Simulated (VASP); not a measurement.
## Geometry relaxation of AlIn3N4 (part 5 of 5)

AlIn3N4 (Cm, 8 atoms in the cell); Kohn-Sham DFT of a periodic cell, LDA, VASP PAW LDA potentials, recommended, no spin polarisation (VASP 6.6.1); cutoff 300 eV, 5×3×5 k-mesh, Gaussian smearing of 0.02 eV. 

Geometry of the input (Å; fractional positions):
```
-3.4512  0.0000  0.0000
0.0000  5.9776  0.0000
1.7256  -2.9888  -5.5342
In 0.7504  0.4170  0.5007
In 0.2504  0.9170  0.5007
In 0.0004  0.3337  0.0007
Al 0.5004  0.8337  0.0007
N  0.5596  0.2263  0.1193
N  0.0596  0.7263  0.1193
N  0.8096  0.1430  0.6193
N  0.3096  0.6430  0.6193
```

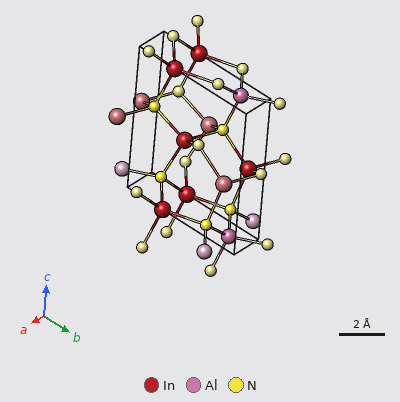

The geometry at step 20, counting from 0 (ball-and-stick view of the cell of the calculation, seen slightly off an axis; neighbours outside the cell are drawn fainter).

## Parts of OUTCAR, continued
```
--------------------------------------- Ionic step       40  -------------------------------------------

 number of electron      61.9999980 magnetization

 Free energy of the ion-electron system (eV)
  ---------------------------------------------------
  ext. energy  EPLUGINS =         0.00000000
  ---------------------------------------------------
  free energy    TOTEN  =       -53.75749400 eV

  energy without entropy =      -53.75749400  energy(sigma->0) =      -53.75749400

 E-fermi :   7.7361     XC(G=0): -11.6732

 val. band max:        7.6231442163   @ k =   0.0000   0.0000   0.0000
 cond. band min:       8.2794783407   @ k =   0.0000   0.0000   0.0000
 fundamental gap:      0.6563341244
 Fermi energy:         7.7360963817

 k-point     1 :       0.0000    0.0000    0.0000
  band No.  band energies     occupation
      1      -7.9231      2.00000
      2      -7.8255      2.00000
      3      -7.3593      2.00000
      4      -7.1039      2.00000
      5      -5.9073      2.00000
      6      -5.8305      2.00000
      7      -5.7983      2.00000
      8      -5.7454      2.00000
      9      -5.6727      2.00000
     10      -5.5624      2.00000
     11      -5.5256      2.00000
     12      -5.4630      2.00000
     13      -5.4375      2.00000
     14      -5.2797      2.00000
     15      -5.2279      2.00000
     16      -5.1840      2.00000
     17      -4.1905      2.00000
     18      -4.0438      2.00000
     19      -3.2708      2.00000
     20       0.9571      2.00000
     21       1.4365      2.00000
     22       1.5370      2.00000
     23       5.1516      2.00000
     24       5.3756      2.00000
     25       5.8324      2.00000
     26       5.9474      2.00000
     27       6.4381      2.00000
     28       6.6203      2.00000
     29       7.3780      2.00000
     30       7.4650      2.00000
     31       7.6231      2.00000
     32       8.2795      0.00000
     33      11.2789      0.00000
     34      11.4934      0.00000
     35      11.5104      0.00000
     36      14.6385      0.00000
     37      15.1009      0.00000

 k-point     2 :       0.2000    0.0000   -0.0000
  band No.  band energies     occupation
      1      -7.8213      2.00000
      2      -7.7281      2.00000
      3      -7.3569      2.00000
      4      -7.0829      2.00000
      5      -5.8204      2.00000
      6      -5.7639      2.00000
      7      -5.7026      2.00000
      8      -5.6563      2.00000
      9      -5.6307      2.00000
     10      -5.5699      2.00000
     11      -5.5229      2.00000
     12      -5.4839      2.00000
     13      -5.4222      2.00000
     14      -5.3540      2.00000
     15      -5.3007      2.00000
     16      -5.2051      2.00000
     17      -4.0421      2.00000
     18      -3.7879      2.00000
     19      -3.0343      2.00000
     20       1.4797      2.00000
     21       1.7233      2.00000
     22       1.9360      2.00000
     23       3.7781      2.00000
     24       4.5472      2.00000
     25       5.0611      2.00000
     26       5.4604      2.00000
     27       5.6651      2.00000
     28       6.0157      2.00000
     29       6.4208      2.00000
     30       7.1372      2.00000
     31       7.2389      2.00000
     32       9.9100      0.00000
     33      12.1936      0.00000
     34      12.3981      0.00000
     35      12.9527      0.00000
     36      14.3717      0.00000
     37      14.8057      0.00000

 k-point     3 :       0.4000    0.0000    0.0000
  band No.  band energies     occupation
      1      -7.8080      2.00000
      2      -7.5601      2.00000
      3      -7.3966      2.00000
      4      -7.0104      2.00000
      5      -5.7682      2.00000
      6      -5.7497      2.00000
      7      -5.7005      2.00000
      8      -5.6214      2.00000
      9      -5.5266      2.00000
     10      -5.5052      2.00000
     11      -5.4678      2.00000
     12      -5.4031      2.00000
     13      -5.3430      2.00000
     14      -5.3219      2.00000
     15      -5.2836      2.00000
     16      -4.6719      2.00000
     17      -3.8988      2.00000
     18      -3.4233      2.00000
     19      -2.9038      2.00000
     20       1.9236      2.00000
     21       2.2642      2.00000
     22       2.3649      2.00000
     23       3.0474      2.00000
     24       3.3412      2.00000
     25       4.0337      2.00000
     26       4.5084      2.00000
     27       4.7203      2.00000
     28       5.3349      2.00000
     29       5.8223      2.00000
     30       6.1416      2.00000
     31       6.6135      2.00000
     32      11.5313      0.00000
     33      12.8031      0.00000
     34      13.0290      0.00000
     35      13.3228      0.00000
     36      14.0760      0.00000
     37      14.2901      0.00000

 k-point     4 :       0.0000    0.3333    0.0000
  band No.  band energies     occupation
      1      -7.8117      2.00000
      2      -7.7444      2.00000
      3      -7.3416      2.00000
      4      -7.1116      2.00000
      5      -5.8375      2.00000
      6      -5.7850      2.00000
      7      -5.7628      2.00000
      8      -5.6740      2.00000
      9      -5.6691      2.00000
     10      -5.5517      2.00000
     11      -5.5313      2.00000
     12      -5.4344      2.00000
     13      -5.4211      2.00000
     14      -5.3266      2.00000
     15      -5.2881      2.00000
     16      -5.2439      2.00000
     17      -4.7384      2.00000
     18      -4.1439      2.00000
     19      -3.6656      2.00000
     20       1.6487      2.00000
     21       2.0136      2.00000
     22       3.0824      2.00000
     23       4.5461      2.00000
     24       4.9830      2.00000
     25       5.1861      2.00000
     26       5.7830      2.00000
     27       6.1087      2.00000
     28       6.1475      2.00000
     29       6.6108      2.00000
     30       7.0998      2.00000
     31       7.3407      2.00000
     32       9.9430      0.00000
     33      10.9501      0.00000
     34      12.2640      0.00000
     35      12.8427      0.00000
     36      14.1711      0.00000
     37      14.7837      0.00000

 k-point     5 :       0.2000    0.3333    0.0000
  band No.  band energies     occupation
      1      -7.7986      2.00000
      2      -7.6446      2.00000
      3      -7.3305      2.00000
      4      -7.0841      2.00000
      5      -5.8130      2.00000
      6      -5.7748      2.00000
      7      -5.6859      2.00000
      8      -5.6562      2.00000
      9      -5.5951      2.00000
     10      -5.5428      2.00000
     11      -5.4600      2.00000
     12      -5.4300      2.00000
     13      -5.4074      2.00000
     14      -5.3438      2.00000
     15      -5.2618      2.00000
     16      -5.1414      2.00000
     17      -4.5025      2.00000
     18      -4.1134      2.00000
     19      -3.3315      2.00000
     20       2.0243      2.00000
     21       2.3678      2.00000
     22       3.0143      2.00000
     23       4.0574      2.00000
     24       4.2818      2.00000
     25       4.4612      2.00000
     26       4.7323      2.00000
     27       5.6429      2.00000
     28       5.8959      2.00000
     29       6.2865      2.00000
     30       6.8207      2.00000
     31       6.8660      2.00000
     32      10.7296      0.00000
     33      11.8039      0.00000
     34      12.8687      0.00000
     35      13.6351      0.00000
     36      13.8574      0.00000
     37      14.4393      0.00000

 [... the levels of 18 k-points are left out ...]

 k-point    24 :       0.0000   -0.3333    0.4000
  band No.  band energies     occupation
      1      -7.8099      2.00000
      2      -7.7300      2.00000
      3      -7.3718      2.00000
      4      -7.0665      2.00000
      5      -5.8796      2.00000
      6      -5.7819      2.00000
      7      -5.7117      2.00000
      8      -5.6828      2.00000
      9      -5.6390      2.00000
     10      -5.5267      2.00000
     11      -5.5106      2.00000
     12      -5.4784      2.00000
     13      -5.4568      2.00000
     14      -5.3373      2.00000
     15      -5.2863      2.00000
     16      -5.2283      2.00000
     17      -4.8121      2.00000
     18      -4.1635      2.00000
     19      -3.6740      2.00000
     20       1.9721      2.00000
     21       2.1716      2.00000
     22       3.0554      2.00000
     23       4.0325      2.00000
     24       4.9978      2.00000
     25       5.1498      2.00000
     26       5.4663      2.00000
     27       6.1676      2.00000
     28       6.3405      2.00000
     29       6.7121      2.00000
     30       7.1410      2.00000
     31       7.2672      2.00000
     32      10.2602      0.00000
     33      11.3056      0.00000
     34      12.4064      0.00000
     35      12.5430      0.00000
     36      13.4926      0.00000
     37      14.9636      0.00000

------------------------ aborting loop because EDIFF is reached ----------------------------------------

  FORCE on cell =-STRESS in cart. coord.  units (eV):
  Direction    XX          YY          ZZ          XY          YZ          ZX
  --------------------------------------------------------------------------------------
  -------------------------------------------------------------------------------------
  Total       -0.0280094     -0.0265643     -0.0252919      0.0000000     -0.0096134      0.0000000
  in kB       -0.4368805     -0.4143399     -0.3944941      0.0000000     -0.1499469      0.0000000
  external PRESSURE =      -0.4152382 kB  Pullay stress =       0.0000000 kB

 VOLUME and BASIS-vectors are now :
 -----------------------------------------------------------------------------
  energy-cutoff  :      300.00
  volume of cell :      102.72
      direct lattice vectors                 reciprocal lattice vectors
    -3.312456551  0.000000000  0.000000000    -0.301890752  0.000218302 -0.092818230
     0.000000000  5.756585940  0.013539094     0.000000000  0.173933336 -0.093225940
     1.656228275 -2.890936043 -5.393672082     0.000000000  0.000436604 -0.185636461

 POSITION                                       TOTAL-FORCE (eV/Angst)
 -----------------------------------------------------------------------------------
     -1.65623      0.97233     -2.75772         0.000000      0.000425     -0.001106
      0.00000      3.82298     -2.58349        -0.000000     -0.000356     -0.002632
     -0.00000      1.88538     -0.00133         0.000000     -0.000487      0.000102
     -0.00000      1.92458     -5.37125         0.000000     -0.002657     -0.000286
     -1.65623      0.79439     -0.66525         0.000000      0.001617     -0.000118
      0.00000      3.97462     -0.47272         0.000000     -0.001728     -0.000542
     -1.65623     -0.98775     -3.34180         0.000000      0.001169      0.002960
      0.00000      1.96093     -3.51900         0.000000      0.002016      0.001623
 -----------------------------------------------------------------------------------
    total drift:                                0.000051     -0.001611      0.000628

  FREE ENERGIE OF THE ION-ELECTRON SYSTEM (eV)
  ---------------------------------------------------
  free  energy   TOTEN  =       -53.7574939974 eV

  energy  without entropy=      -53.7574939974  energy(sigma->0) =      -53.75749400

 reached required accuracy - stopping structural energy minimisation
```

## CONTCAR
```
AlIn3N4
   1.00000000000000
    -3.3124565506577417    0.0000000000000000    0.0000000000000000
     0.0000000000000000    5.7565859395601837    0.0135390938372664
     1.6562282753288708   -2.8909360431102984   -5.3936720818492718
  In              Al              N
     3     1     4
Direct
     0.7561793502123229    0.4262119740303689    0.5123587204246405
     0.2406298823932379    0.9057925447866260    0.4812597847864703
     0.0005351868180519    0.3280552809179148    0.0010703536360950
     0.4989696905665602    0.8354886487431303    0.9979393611331115
     0.5619208929161181    0.2001895382418274    0.1238417858322371
     0.0447450612908127    0.7353886328997616    0.0894901425816270
     0.8099644652648618    0.1397393839696717    0.6199289305297242
     0.3270554605380422    0.6691339864106937    0.6541109210760845

  0.00000000E+00  0.00000000E+00  0.00000000E+00
  0.00000000E+00  0.00000000E+00  0.00000000E+00
  0.00000000E+00  0.00000000E+00  0.00000000E+00
  0.00000000E+00  0.00000000E+00  0.00000000E+00
  0.00000000E+00  0.00000000E+00  0.00000000E+00
  0.00000000E+00  0.00000000E+00  0.00000000E+00
  0.00000000E+00  0.00000000E+00  0.00000000E+00
  0.00000000E+00  0.00000000E+00  0.00000000E+00
```

## Trajectory as extended XYZ (Å, eV, eV/Å), 11 of the 40 frames kept, from step=0 to step=39
```
8
Lattice="-3.4512 0.0000 0.0000 0.0000 5.9776 0.0000 1.7256 -2.9888 -5.5342" Properties=species:S:1:pos:R:3:forces:R:3 step=0 energy=-52.18221
In   -1.7256    0.9963   -2.7711    0.0000  -0.1023  -0.1395
In    0.0000    3.9851   -2.7711    0.0000   0.0978  -0.0635
In    0.0000    1.9925   -0.0039    0.0000  -0.1226   0.2098
Al   -1.7256    4.9813   -0.0039    0.0000   0.1411   0.2172
N    -1.7256    0.9963   -0.6602    0.0000  -2.3683   0.7173
N     0.0000    3.9851   -0.6602    0.0000   2.3547   1.5284
N    -1.7256   -0.9963   -3.4273    0.0000  -0.0006  -0.0342
N     0.0000    1.9925   -3.4273    0.0000   0.0003  -2.4354
8
Lattice="-3.3178 0.0000 0.0000 0.0000 5.7405 0.0073 1.6589 -2.8770 -5.3266" Properties=species:S:1:pos:R:3:forces:R:3 step=4 energy=-53.66840
In   -1.6589    0.9575   -2.6706    0.0000   0.4459  -0.0095
In    0.0000    3.8205   -2.6471    0.0000  -0.4732   0.7236
In    0.0000    1.9143   -0.0011    0.0000   0.1584  -0.5568
Al    0.0000    1.9183   -5.3073    0.0000  -0.5446  -0.3240
N    -1.6589    0.7727   -0.5802    0.0000   0.8087  -0.3988
N     0.0000    3.9978   -0.5146    0.0000  -0.3760  -0.0910
N    -1.6589   -0.9631   -3.2997    0.0000  -0.0513   0.0101
N     0.0000    1.9097   -3.4851    0.0000   0.0321   0.6463
8
Lattice="-3.3308 0.0000 0.0000 0.0000 5.7777 0.0036 1.6654 -2.8922 -5.3691" Properties=species:S:1:pos:R:3:forces:R:3 step=8 energy=-53.72655
In   -1.6654    0.9730   -2.6930    0.0000   0.0513  -0.0600
In    0.0000    3.8389   -2.6597    0.0000  -0.1413   0.3597
In    0.0000    1.9299   -0.0124    0.0000   0.0537  -0.0389
Al    0.0000    1.9257   -5.3583    0.0000  -0.0215  -0.0144
N    -1.6654    0.8036   -0.5956    0.0000   0.0166  -0.1844
N     0.0000    4.0047   -0.5315    0.0000  -0.0134   0.1392
N    -1.6654   -0.9679   -3.3263    0.0000  -0.0070  -0.0770
N     0.0000    1.9250   -3.4926    0.0000   0.0615  -0.1242
8
Lattice="-3.3082 0.0000 0.0000 0.0000 5.7592 0.0044 1.6541 -2.8837 -5.3827" Properties=species:S:1:pos:R:3:forces:R:3 step=12 energy=-53.74608
In   -1.6541    0.9682   -2.7124    0.0000   0.0721  -0.1499
In    0.0000    3.8161   -2.6228    0.0000  -0.0085   0.0204
In    0.0000    1.9231   -0.0057    0.0000  -0.1489  -0.0410
Al    0.0000    1.9288   -5.3710    0.0000  -0.0058  -0.0208
N    -1.6541    0.7975   -0.6266    0.0000   0.1406  -0.0807
N     0.0000    3.9906   -0.5084    0.0000  -0.0179  -0.0210
N    -1.6541   -0.9719   -3.3430    0.0000  -0.1151   0.1186
N     0.0000    1.9312   -3.5229    0.0000   0.0835   0.1745
8
Lattice="-3.3043 0.0000 0.0000 0.0000 5.7602 0.0079 1.6521 -2.8874 -5.4047" Properties=species:S:1:pos:R:3:forces:R:3 step=16 energy=-53.75398
In   -1.6521    0.9668   -2.7440    0.0000  -0.0012  -0.0546
In    0.0000    3.8139   -2.6101    0.0000   0.0112   0.0614
In   -1.6521   -0.9801   -5.4020    0.0000   0.0053  -0.0220
Al    0.0000    1.9357   -5.3890    0.0000  -0.0228   0.0001
N    -1.6521    0.8053   -0.6527    0.0000  -0.0302  -0.0188
N     0.0000    3.9876   -0.4982    0.0000  -0.0195   0.0417
N    -1.6521   -0.9872   -3.3505    0.0000   0.0330   0.0119
N     0.0000    1.9456   -3.5330    0.0000   0.0244  -0.0197
8
Lattice="-3.3121 0.0000 0.0000 0.0000 5.7556 0.0154 1.6561 -2.8922 -5.3977" Properties=species:S:1:pos:R:3:forces:R:3 step=20 energy=-53.75639
In   -1.6561    0.9641   -2.7498    0.0000   0.0241  -0.0194
In    0.0000    3.8096   -2.5905    0.0000   0.0138  -0.0130
In    0.0000    1.8995    0.0033    0.0000  -0.0547  -0.0089
Al    0.0000    1.9275   -5.3769    0.0000  -0.0216   0.0008
N    -1.6561    0.8032   -0.6573    0.0000   0.0161  -0.0051
N     0.0000    3.9823   -0.4819    0.0000   0.0008   0.0282
N    -1.6561   -0.9930   -3.3412    0.0000  -0.0033  -0.0069
N     0.0000    1.9457   -3.5243    0.0000   0.0249   0.0244
8
Lattice="-3.3129 0.0000 0.0000 0.0000 5.7550 0.0161 1.6565 -2.8925 -5.3924" Properties=species:S:1:pos:R:3:forces:R:3 step=23 energy=-53.75673
In   -1.6565    0.9658   -2.7504    0.0000  -0.0065  -0.0058
In    0.0000    3.8105   -2.5868    0.0000   0.0134   0.0160
In    0.0000    1.8950    0.0018    0.0000  -0.0097   0.0045
Al    0.0000    1.9251   -5.3716    0.0000   0.0083   0.0086
N    -1.6565    0.8031   -0.6574    0.0000  -0.0200  -0.0204
N     0.0000    3.9819   -0.4763    0.0000  -0.0286  -0.0113
N    -1.6565   -0.9936   -3.3372    0.0000   0.0188  -0.0096
N     0.0000    1.9475   -3.5195    0.0000   0.0242   0.0180
8
Lattice="-3.3146 0.0000 0.0000 0.0000 5.7567 0.0138 1.6573 -2.8912 -5.3915" Properties=species:S:1:pos:R:3:forces:R:3 step=27 energy=-53.75710
In   -1.6573    0.9683   -2.7537    0.0000   0.0119   0.0004
In    0.0000    3.8158   -2.5867    0.0000   0.0228   0.0124
In    0.0000    1.8915    0.0005    0.0000   0.0057  -0.0053
Al    0.0000    1.9274   -5.3717    0.0000  -0.0032   0.0142
N    -1.6573    0.8014   -0.6605    0.0000  -0.0277  -0.0065
N     0.0000    3.9801   -0.4760    0.0000  -0.0116   0.0024
N    -1.6573   -0.9912   -3.3376    0.0000  -0.0012  -0.0038
N     0.0000    1.9534   -3.5180    0.0000   0.0033  -0.0138
8
Lattice="-3.3126 0.0000 0.0000 0.0000 5.7571 0.0126 1.6563 -2.8903 -5.3910" Properties=species:S:1:pos:R:3:forces:R:3 step=31 energy=-53.75740
In   -1.6563    0.9717   -2.7572    0.0000   0.0002   0.0092
In    0.0000    3.8229   -2.5839    0.0000  -0.0165  -0.0016
In    0.0000    1.8873   -0.0012    0.0000  -0.0046  -0.0092
Al    0.0000    1.9276   -5.3694    0.0000  -0.0205  -0.0113
N    -1.6563    0.7961   -0.6648    0.0000  -0.0021   0.0075
N     0.0000    3.9757   -0.4742    0.0000   0.0116   0.0173
N    -1.6563   -0.9890   -3.3391    0.0000   0.0145  -0.0091
N     0.0000    1.9595   -3.5175    0.0000   0.0173  -0.0028
8
Lattice="-3.3121 0.0000 0.0000 0.0000 5.7563 0.0124 1.6560 -2.8898 -5.3928" Properties=species:S:1:pos:R:3:forces:R:3 step=35 energy=-53.75748
In   -1.6560    0.9723   -2.7580    0.0000   0.0069   0.0051
In    0.0000    3.8228   -2.5842    0.0000   0.0084   0.0043
In    0.0000    1.8860   -0.0018    0.0000  -0.0094   0.0012
Al    0.0000    1.9260   -5.3713    0.0000  -0.0003   0.0003
N    -1.6560    0.7949   -0.6654    0.0000  -0.0030  -0.0007
N     0.0000    3.9750   -0.4732    0.0000  -0.0043  -0.0059
N    -1.6560   -0.9877   -3.3412    0.0000   0.0027  -0.0019
N     0.0000    1.9611   -3.5190    0.0000  -0.0011  -0.0023
8
Lattice="-3.3125 0.0000 0.0000 0.0000 5.7566 0.0135 1.6562 -2.8909 -5.3937" Properties=species:S:1:pos:R:3:forces:R:3 step=39 energy=-53.75749
In   -1.6562    0.9723   -2.7577    0.0000   0.0004  -0.0011
In    0.0000    3.8230   -2.5835    0.0000  -0.0004  -0.0026
In    0.0000    1.8854   -0.0013    0.0000  -0.0005   0.0001
Al    0.0000    1.9246   -5.3712    0.0000  -0.0027  -0.0003
N    -1.6562    0.7944   -0.6653    0.0000   0.0016  -0.0001
N     0.0000    3.9746   -0.4727    0.0000  -0.0017  -0.0005
N    -1.6562   -0.9878   -3.3418    0.0000   0.0012   0.0030
N     0.0000    1.9609   -3.5190    0.0000   0.0020   0.0016
```

## Key numbers

- outcome: converged
- space group (tolerance 0.01 Å): Cm (8)
- electrons treated: 62
- free energy: −53.7575 eV
- Fermi energy: 7.736 eV
- gap on the k-point mesh: 0.66 eV
- pressure: −0.04 GPa
- final volume: 102.72 Å³
- largest force (length of the vector) at the end: 0.003 eV/Å
- final cell: a = 3.312 Å, b = 5.757 Å, c = 6.340 Å, α = 117.26°, β = 105.14°, γ = 90.00°
- hardware: 2 threads of Intel Xeon (Sapphire Rapids), 256 GiB of memory available, shared host
- wall time: 15 min (CPU time 31 min)
- peak memory: 0.17 GiB

The volume changed by more than 5 % on the plane waves of the start, so the result carries a basis error; a second relaxation from the end is advised.

A closer look at the VASP input:

A setting needs another look in the VASP run above. ENCUT = 300 eV lies below the default cutoff (ENMAX) of the N potential. An incomplete basis shows most in the stress, where it acts as a false pressure (Pulay stress), and so also in a relaxed cell. The usual choice for stresses is about 1.3 times the largest ENMAX.

So the calculation was run again with this line in the INCAR, all else as before:

```
ENCUT = 520
```

|  | first run | second run |
| --- | --- | --- |
| relaxed volume per atom (Å³) | 12.84 | 13.77 |
| relaxed length of the first cell vector (Å) | 3.312 | 3.390 |
| relaxed length of the second cell vector (Å) | 5.757 | 5.888 |
| relaxed length of the third cell vector (Å) | 6.340 | 6.494 |
| gap on the k mesh (eV) | 0.66 | 0.49 |

With the change the relaxed volume per atom grows by 0.93 Å³ (7.2 %) and the gap falls by 0.17 eV. As far as this setting goes, the second run's values are the better ones. The other settings and the input cell are as before, and weren't tested.

Both runs used VASP 6.6.1, the later one in a build with local bug fixes that don't change this comparison. The second took 16 min on one core of an Intel Xeon 6975P-C, on a shared host.

The run was launched with:

```sh
cat potpaw_LDA.64/In_d/POTCAR potpaw_LDA.64/Al/POTCAR potpaw_LDA.64/N/POTCAR > POTCAR
mpirun -np 2 vasp_std > vasp.out
```
